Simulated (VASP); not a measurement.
## CdO: workfunction calculation (part 2 of 2)

The same run, continued: CdO (slab, 12 atoms in the cell); Kohn-Sham DFT of a periodic cell, PBEsol, VASP PAW PBE potentials, recommended, no spin polarisation (VASP 6.6.1); cutoff 250 eV, 10×10×1 k-mesh, methfessel-paxton of 0.1 eV. The structure derives from an entry of the Crystallography Open Database.

Geometry of the input (Å; fractional positions):
```
3.3227  0.0000  0.0000
0.0000  3.3227  0.0000
0.0000  0.0000  27.7475
Cd 0.5000  0.5000  0.2882
Cd 0.0000  0.0000  0.3723
Cd 0.5000  0.5000  0.4575
Cd 0.0000  0.0000  0.5425
Cd 0.5000  0.5000  0.6277
Cd 0.0000  0.0000  0.7118
O  0.0000  0.0000  0.2873
O  0.5000  0.5000  0.3726
O  0.0000  0.0000  0.4574
O  0.5000  0.5000  0.5426
O  0.0000  0.0000  0.6274
O  0.5000  0.5000  0.7127
```

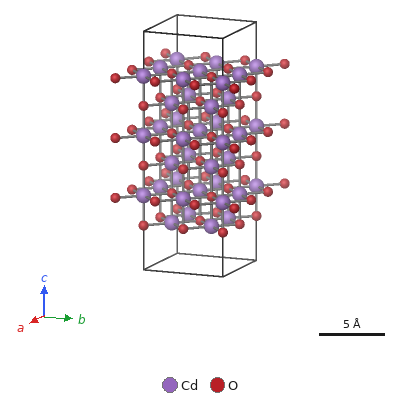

*The input geometry (ball-and-stick view of the 2 × 2 repeat of the cell, with the vacuum cut short, seen slightly off an axis; bonded neighbours outside the cell are drawn too). An atom can appear more than once, as a periodic image.*

Parts of OUTCAR, continued:
```
 k-point     1 :       0.0000    0.0000    0.0000
  band No.  band energies     occupation
      1     -19.2090      2.00000
      2     -19.0448      2.00000
      3     -18.8456      2.00000
      4     -18.6795      2.00000
      5     -18.5711      2.00000
      6     -18.5611      2.00000
      7      -8.7227      2.00000
      8      -8.7176      2.00000
      9      -8.5574      2.00000
     10      -8.5317      2.00000
     11      -8.5095      2.00000
     12      -8.4214      2.00000
     13      -8.2871      2.00000
     14      -8.2773      2.00000
     15      -8.2773      2.00000
     16      -8.2692      2.00000
     17      -8.2692      2.00000
     18      -8.2534      2.00000
     19      -8.2053      2.00000
     20      -8.0923      2.00000
     21      -8.0923      2.00000
     22      -8.0777      2.00000
     23      -8.0321      2.00000
     24      -8.0312      2.00000
     25      -7.9682      2.00000
     26      -7.9140      2.00000
     27      -7.9140      2.00000
     28      -7.8256      2.00000
     29      -7.7368      2.00000
     30      -7.7017      2.00000
     31      -7.7017      2.00000
     32      -7.6487      2.00000
     33      -7.5942      2.00000
     34      -7.5351      2.00000
     35      -7.5351      2.00000
     36      -7.4696      2.00000
     37      -5.6302      2.00000
     38      -5.0596      2.00000
     39      -4.5651      2.00000
     40      -4.1457      2.00000
     41      -3.7460      2.00000
     42      -3.7460      2.00000
     43      -3.6670      2.00000
     44      -3.5446      2.00000
     45      -3.5446      2.00000
     46      -3.3177      2.00000
     47      -3.3177      2.00000
     48      -3.2668      2.00000
     49      -3.1387      2.00000
     50      -3.1387      2.00000
     51      -3.0865      2.00000
     52      -3.0865      2.00000
     53      -3.0515      2.00000
     54      -3.0515      2.00000
     55      -1.9521      2.00000
     56      -1.1192     -0.00000
     57       0.1638     -0.00000
     58       1.4618      0.00000
     59       2.3783      0.00000
     60       2.4312      0.00000
     61       2.9994      0.00000
     62       3.2832      0.00000
     63       3.9456      0.00000
     64       4.8902      0.00000

 k-point     2 :       0.1000    0.0000    0.0000
  band No.  band energies     occupation
      1     -19.1521      2.00000
      2     -18.9977      2.00000
      3     -18.8112      2.00000
      4     -18.6589      2.00000
      5     -18.5523      2.00000
      6     -18.5456      2.00000
      7      -8.7115      2.00000
      8      -8.7083      2.00000
      9      -8.5610      2.00000
     10      -8.5518      2.00000
     11      -8.5456      2.00000
     12      -8.4271      2.00000
     13      -8.3495      2.00000
     14      -8.3279      2.00000
     15      -8.2927      2.00000
     16      -8.2807      2.00000
     17      -8.2777      2.00000
     18      -8.2663      2.00000
     19      -8.1850      2.00000
     20      -8.1617      2.00000
     21      -8.1455      2.00000
     22      -8.1389      2.00000
     23      -8.0834      2.00000
     24      -8.0660      2.00000
     25      -7.9988      2.00000
     26      -7.9717      2.00000
     27      -7.9115      2.00000
     28      -7.8632      2.00000
     29      -7.8527      2.00000
     30      -7.7748      2.00000
     31      -7.7406      2.00000
     32      -7.6977      2.00000
     33      -7.6208      2.00000
     34      -7.6083      2.00000
     35      -7.5229      2.00000
     36      -7.4969      2.00000
     37      -5.4936      2.00000
     38      -5.0963      2.00000
     39      -4.7751      2.00000
     40      -4.4672      2.00000
     41      -4.1168      2.00000
     42      -3.9954      2.00000
     43      -3.7134      2.00000
     44      -3.5743      2.00000
     45      -3.5725      2.00000
     46      -3.3894      2.00000
     47      -3.1633      2.00000
     48      -3.1387      2.00000
     49      -2.9611      2.00000
     50      -2.9400      2.00000
     51      -2.8774      2.00000
     52      -2.8629      2.00000
     53      -2.7776      2.00000
     54      -2.7332      2.00000
     55      -1.2345     -0.00004
     56      -0.6986     -0.00000
     57       0.3645     -0.00000
     58       1.5743      0.00000
     59       2.5120      0.00000
     60       2.6934      0.00000
     61       3.1463      0.00000
     62       3.4236      0.00000
     63       4.0814      0.00000
     64       4.9964      0.00000

 k-point     3 :       0.2000    0.0000    0.0000
  band No.  band energies     occupation
      1     -19.0192      2.00000
      2     -18.8895      2.00000
      3     -18.7204      2.00000
      4     -18.5943      2.00000
      5     -18.4822      2.00000
      6     -18.4804      2.00000
      7      -8.7382      2.00000
      8      -8.7299      2.00000
      9      -8.6461      2.00000
     10      -8.6266      2.00000
     11      -8.5776      2.00000
     12      -8.5385      2.00000
     13      -8.4639      2.00000
     14      -8.4354      2.00000
     15      -8.3943      2.00000
     16      -8.3874      2.00000
     17      -8.3795      2.00000
     18      -8.3403      2.00000
     19      -8.3280      2.00000
     20      -8.3156      2.00000
     21      -8.2528      2.00000
     22      -8.2305      2.00000
     23      -8.2167      2.00000
     24      -8.1688      2.00000
     25      -8.0529      2.00000
     26      -8.0139      2.00000
     27      -8.0008      2.00000
     28      -7.9604      2.00000
     29      -7.8830      2.00000
     30      -7.8509      2.00000
     31      -7.8440      2.00000
     32      -7.7426      2.00000
     33      -7.6997      2.00000
     34      -7.5891      2.00000
     35      -7.5668      2.00000
     36      -7.5375      2.00000
     37      -5.2367      2.00000
     38      -5.1833      2.00000
     39      -5.0772      2.00000
     40      -4.8981      2.00000
     41      -4.5838      2.00000
     42      -4.4182      2.00000
     43      -4.1576      2.00000
     44      -3.4923      2.00000
     45      -3.0502      2.00000
     46      -2.9096      2.00000
     47      -2.8159      2.00000
     48      -2.7339      2.00000
     49      -2.7131      2.00000
     50      -2.5533      2.00000
     51      -2.4761      2.00000
     52      -2.4742      2.00000
     53      -2.3722      2.00000
     54      -2.3604      2.00000
     55      -0.0121     -0.00000
     56       0.1967     -0.00000
     57       0.8568      0.00000
     58       1.8816      0.00000
     59       2.8659      0.00000
     60       3.3647      0.00000
     61       3.5855      0.00000
     62       3.8487      0.00000
     63       4.4925      0.00000
     64       5.2889      0.00000

 k-point     4 :       0.3000    0.0000    0.0000
  band No.  band energies     occupation
      1     -18.8522      2.00000
      2     -18.7452      2.00000
      3     -18.6161      2.00000
      4     -18.5349      2.00000
      5     -18.4041      2.00000
      6     -18.4016      2.00000
      7      -8.8722      2.00000
      8      -8.8690      2.00000
      9      -8.8036      2.00000
     10      -8.7969      2.00000
     11      -8.7152      2.00000
     12      -8.6956      2.00000
     13      -8.6343      2.00000
     14      -8.6283      2.00000
     15      -8.6021      2.00000
     16      -8.5727      2.00000
     17      -8.5284      2.00000
     18      -8.4947      2.00000
     19      -8.4792      2.00000
     20      -8.4479      2.00000
     21      -8.4229      2.00000
     22      -8.4148      2.00000
     23      -8.3860      2.00000
     24      -8.3422      2.00000
     25      -8.1069      2.00000
     26      -8.0676      2.00000
     27      -7.9990      2.00000
     28      -7.9856      2.00000
     29      -7.8433      2.00000
     30      -7.7644      2.00000
     31      -7.7595      2.00000
     32      -7.7212      2.00000
     33      -7.6858      2.00000
     34      -7.6165      2.00000
     35      -7.5962      2.00000
     36      -7.5838      2.00000
     37      -5.2958      2.00000
     38      -5.2906      2.00000
     39      -5.1740      2.00000
     40      -5.1592      2.00000
     41      -4.9004      2.00000
     42      -4.7757      2.00000
     43      -4.1281      2.00000
     44      -3.2634      2.00000
     45      -2.7593      2.00000
     46      -2.4944      2.00000
     47      -2.4596      2.00000
     48      -2.3642      2.00000
     49      -2.2139      2.00000
     50      -2.1771      2.00000
     51      -2.0967      2.00000
     52      -2.0399      2.00000
     53      -2.0310      2.00000
     54      -2.0208      2.00000
     55       1.1750      0.00000
     56       1.2352      0.00000
     57       1.5434      0.00000
     58       2.2336      0.00000
     59       3.1665      0.00000
     60       4.0565      0.00000
     61       4.2880      0.00000
     62       4.5745      0.00000
     63       5.1442      0.00000
     64       5.4744      0.00000

 k-point     5 :       0.4000    0.0000    0.0000
  band No.  band energies     occupation
      1     -18.6861      2.00000
      2     -18.6124      2.00000
      3     -18.5350      2.00000
      4     -18.5129      2.00000
      5     -18.3340      2.00000
      6     -18.3322      2.00000
      7      -9.0581      2.00000
      8      -9.0344      2.00000
      9      -9.0208      2.00000
     10      -8.9762      2.00000
     11      -8.8910      2.00000
     12      -8.8352      2.00000
     13      -8.8051      2.00000
     14      -8.8049      2.00000
     15      -8.7106      2.00000
     16      -8.7042      2.00000
     17      -8.6813      2.00000
     18      -8.6718      2.00000
     19      -8.6036      2.00000
     20      -8.5834      2.00000
     21      -8.5575      2.00000
     22      -8.5430      2.00000
     23      -8.4942      2.00000
     24      -8.4549      2.00000
     25      -8.0850      2.00000
     26      -8.0702      2.00000
     27      -7.9480      2.00000
     28      -7.9462      2.00000
     29      -7.7953      2.00000
     30      -7.6726      2.00000
     31      -7.6513      2.00000
     32      -7.6452      2.00000
     33      -7.6446      2.00000
     34      -7.6296      2.00000
     35      -7.6172      2.00000
     36      -7.5894      2.00000
     37      -5.3693      2.00000
     38      -5.3634      2.00000
     39      -5.2658      2.00000
     40      -5.2466      2.00000
     41      -5.0528      2.00000
     42      -4.9755      2.00000
     43      -3.7088      2.00000
     44      -3.0083      2.00000
     45      -2.8212      2.00000
     46      -2.3555      2.00000
     47      -2.0219      2.00000
     48      -1.9326      2.00000
     49      -1.8737      2.00010
     50      -1.8319      2.00092
     51      -1.7796      2.00879
     52      -1.7148      2.05307
     53      -1.6999      2.06527
     54      -1.6924      2.06932
     55       2.3031      0.00000
     56       2.3089      0.00000
     57       2.3889      0.00000
     58       2.5713      0.00000
     59       3.1914      0.00000
     60       4.0268      0.00000
     61       4.6901      0.00000
     62       4.8484      0.00000
     63       5.2397      0.00000
     64       5.5491      0.00000

 [... the levels of 15 k-points are left out ...]

 k-point    21 :       0.5000    0.5000    0.0000
  band No.  band energies     occupation
      1     -18.5944      2.00000
      2     -18.5944      2.00000
      3     -18.5537      2.00000
      4     -18.5537      2.00000
      5     -18.3486      2.00000
      6     -18.3486      2.00000
      7      -8.6631      2.00000
      8      -8.6631      2.00000
      9      -8.6546      2.00000
     10      -8.6546      2.00000
     11      -8.5136      2.00000
     12      -8.5136      2.00000
     13      -8.4052      2.00000
     14      -8.4052      2.00000
     15      -8.2648      2.00000
     16      -8.2648      2.00000
     17      -8.0651      2.00000
     18      -8.0651      2.00000
     19      -7.9274      2.00000
     20      -7.9274      2.00000
     21      -7.7711      2.00000
     22      -7.7711      2.00000
     23      -7.7197      2.00000
     24      -7.7197      2.00000
     25      -7.6113      2.00000
     26      -7.6113      2.00000
     27      -7.5281      2.00000
     28      -7.5281      2.00000
     29      -7.4692      2.00000
     30      -7.4692      2.00000
     31      -7.4381      2.00000
     32      -7.4381      2.00000
     33      -7.2547      2.00000
     34      -7.2547      2.00000
     35      -7.2126      2.00000
     36      -7.2126      2.00000
     37      -5.7703      2.00000
     38      -5.7703      2.00000
     39      -5.3548      2.00000
     40      -5.3548      2.00000
     41      -4.8491      2.00000
     42      -4.8491      2.00000
     43      -4.4229      2.00000
     44      -4.4229      2.00000
     45      -4.1216      2.00000
     46      -4.1216      2.00000
     47      -3.9157      2.00000
     48      -3.9157      2.00000
     49      -3.7793      2.00000
     50      -3.7793      2.00000
     51      -3.5931      2.00000
     52      -3.5931      2.00000
     53      -3.0884      2.00000
     54      -3.0884      2.00000
     55       1.8806      0.00000
     56       1.8806      0.00000
     57       2.8226      0.00000
     58       2.8226      0.00000
     59       3.8366      0.00000
     60       3.8366      0.00000
     61       7.1781      0.00000
     62       7.1782      0.00000
     63       7.1872      0.00000
     64       7.1873      0.00000

------------------------ aborting loop because EDIFF is reached ----------------------------------------

  FORCE on cell =-STRESS in cart. coord.  units (eV):
  Direction    XX          YY          ZZ          XY          YZ          ZX
  --------------------------------------------------------------------------------------
  -------------------------------------------------------------------------------------
  Total      -73.4528171    -73.4528171    -70.9114087      0.0000000      0.0000000      0.0000000
  in kB     -384.1618945   -384.1618945   -370.8702023      0.0000000      0.0000000      0.0000000
  external PRESSURE =    -379.7313304 kB  Pullay stress =       0.0000000 kB

 VOLUME and BASIS-vectors are now :
 -----------------------------------------------------------------------------
  energy-cutoff  :      250.00
  volume of cell :      306.34
      direct lattice vectors                 reciprocal lattice vectors
     3.322694765  0.000000000  0.000000000     0.300960537  0.000000000  0.000000000
     0.000000000  3.322694765  0.000000000     0.000000000  0.300960537  0.000000000
     0.000000000  0.000000000 27.747500000     0.000000000  0.000000000  0.036039283

 POSITION                                       TOTAL-FORCE (eV/Angst)
 -----------------------------------------------------------------------------------
      1.66135      1.66135      7.99645        -0.000000      0.000000      0.109177
      0.00000      0.00000     10.33081        -0.000000     -0.000000     -0.019488
      1.66135      1.66135     12.69465        -0.000000      0.000000      0.003845
      0.00000      0.00000     15.05285        -0.000000      0.000000     -0.003845
      1.66135      1.66135     17.41669        -0.000000      0.000000      0.019488
      0.00000      0.00000     19.75105        -0.000000      0.000000     -0.109177
      0.00000      0.00000      7.97197        -0.000000      0.000000     -0.066323
      1.66135      1.66135     10.33918        -0.000000      0.000000      0.002560
      0.00000      0.00000     12.69266         0.000000     -0.000000      0.005006
      1.66135      1.66135     15.05484        -0.000000      0.000000     -0.005006
      0.00000      0.00000     17.40832        -0.000000     -0.000000     -0.002560
      1.66135      1.66135     19.77553         0.000000     -0.000000      0.066323
 -----------------------------------------------------------------------------------
    total drift:                                0.000000      0.000000      0.000000

  FREE ENERGIE OF THE ION-ELECTRON SYSTEM (eV)
  ---------------------------------------------------
  free  energy   TOTEN  =       -51.9037009206 eV

  energy  without entropy=      -51.9053940313  energy(sigma->0) =      -51.90426529

 vacuum level on the upper side and lower side of the slab         3.504         3.504
```

CONTCAR:
```
CdO
   1.00000000000000
     3.3226947650000001    0.0000000000000000    0.0000000000000000
     0.0000000000000000    3.3226947650000001    0.0000000000000000
     0.0000000000000000    0.0000000000000000   27.7474999999999987
  Cd              O
     6     6
Direct
     0.5000000000000000    0.5000000000000000    0.2881862849833610
     0.0000000000000000    0.0000000000000000    0.3723149226036213
     0.5000000000000000    0.5000000000000000    0.4575062180035161
     0.0000000000000000    0.0000000000000000    0.5424937819964839
     0.5000000000000000    0.5000000000000000    0.6276850773963787
     0.0000000000000000    0.0000000000000000    0.7118137150166390
     0.0000000000000000    0.0000000000000000    0.2873040596348844
     0.5000000000000000    0.5000000000000000    0.3726167767709256
     0.0000000000000000    0.0000000000000000    0.4574342792569936
     0.5000000000000000    0.5000000000000000    0.5425657207430064
     0.0000000000000000    0.0000000000000000    0.6273832232290744
     0.5000000000000000    0.5000000000000000    0.7126959403651156

  0.00000000E+00  0.00000000E+00  0.00000000E+00
  0.00000000E+00  0.00000000E+00  0.00000000E+00
  0.00000000E+00  0.00000000E+00  0.00000000E+00
  0.00000000E+00  0.00000000E+00  0.00000000E+00
  0.00000000E+00  0.00000000E+00  0.00000000E+00
  0.00000000E+00  0.00000000E+00  0.00000000E+00
  0.00000000E+00  0.00000000E+00  0.00000000E+00
  0.00000000E+00  0.00000000E+00  0.00000000E+00
  0.00000000E+00  0.00000000E+00  0.00000000E+00
  0.00000000E+00  0.00000000E+00  0.00000000E+00
  0.00000000E+00  0.00000000E+00  0.00000000E+00
  0.00000000E+00  0.00000000E+00  0.00000000E+00
```

Key numbers:

- outcome: converged
- electrons treated: 108
- free energy: −51.9037 eV
- gap on the k-point mesh: none (metallic)
- largest force (length of the vector): 0.109 eV/Å
- hardware: 8 threads of Intel Xeon (Sapphire Rapids), 256 GiB of memory available, shared host
- wall time: 40 s (CPU time 5.2 min)
- peak memory: 0.28 GiB

A second look at the settings:

There is a fault in the input of the VASP run above. ENCUT = 250 eV lies below the default cutoff (ENMAX) of the O potential. An incomplete basis shows most in the stress, where it acts as a false pressure (Pulay stress), and so also in a relaxed cell. The usual choice for stresses is about 1.3 times the largest ENMAX.

The run was repeated with this line in the INCAR, all else as before:

```
ENCUT = 520
```

|  | first run | second run |
| --- | --- | --- |
| pressure (GPa) | -37.97 | -1.36 |
| largest force on an atom (eV/Å) | 0.109 | 0.006 |
| work function, upper side (eV) | 5.07 | 4.94 |

With the change the pressure rises by 36.61 GPa and the largest force falls by 0.103 eV/Å. As far as this setting goes, the second run's values are the better ones. The other settings and the input cell are as before, and weren't tested.

Both runs used VASP 6.6.1, the later one in a build with local bug fixes that don't change this comparison. The second took 13 min on one core of an Intel Xeon Platinum 8375C, on a shared host.

The run was started with:

```sh
cat potpaw_PBE.64/Cd/POTCAR potpaw_PBE.64/O/POTCAR > POTCAR
mpirun -np 8 vasp_std > vasp.out
```
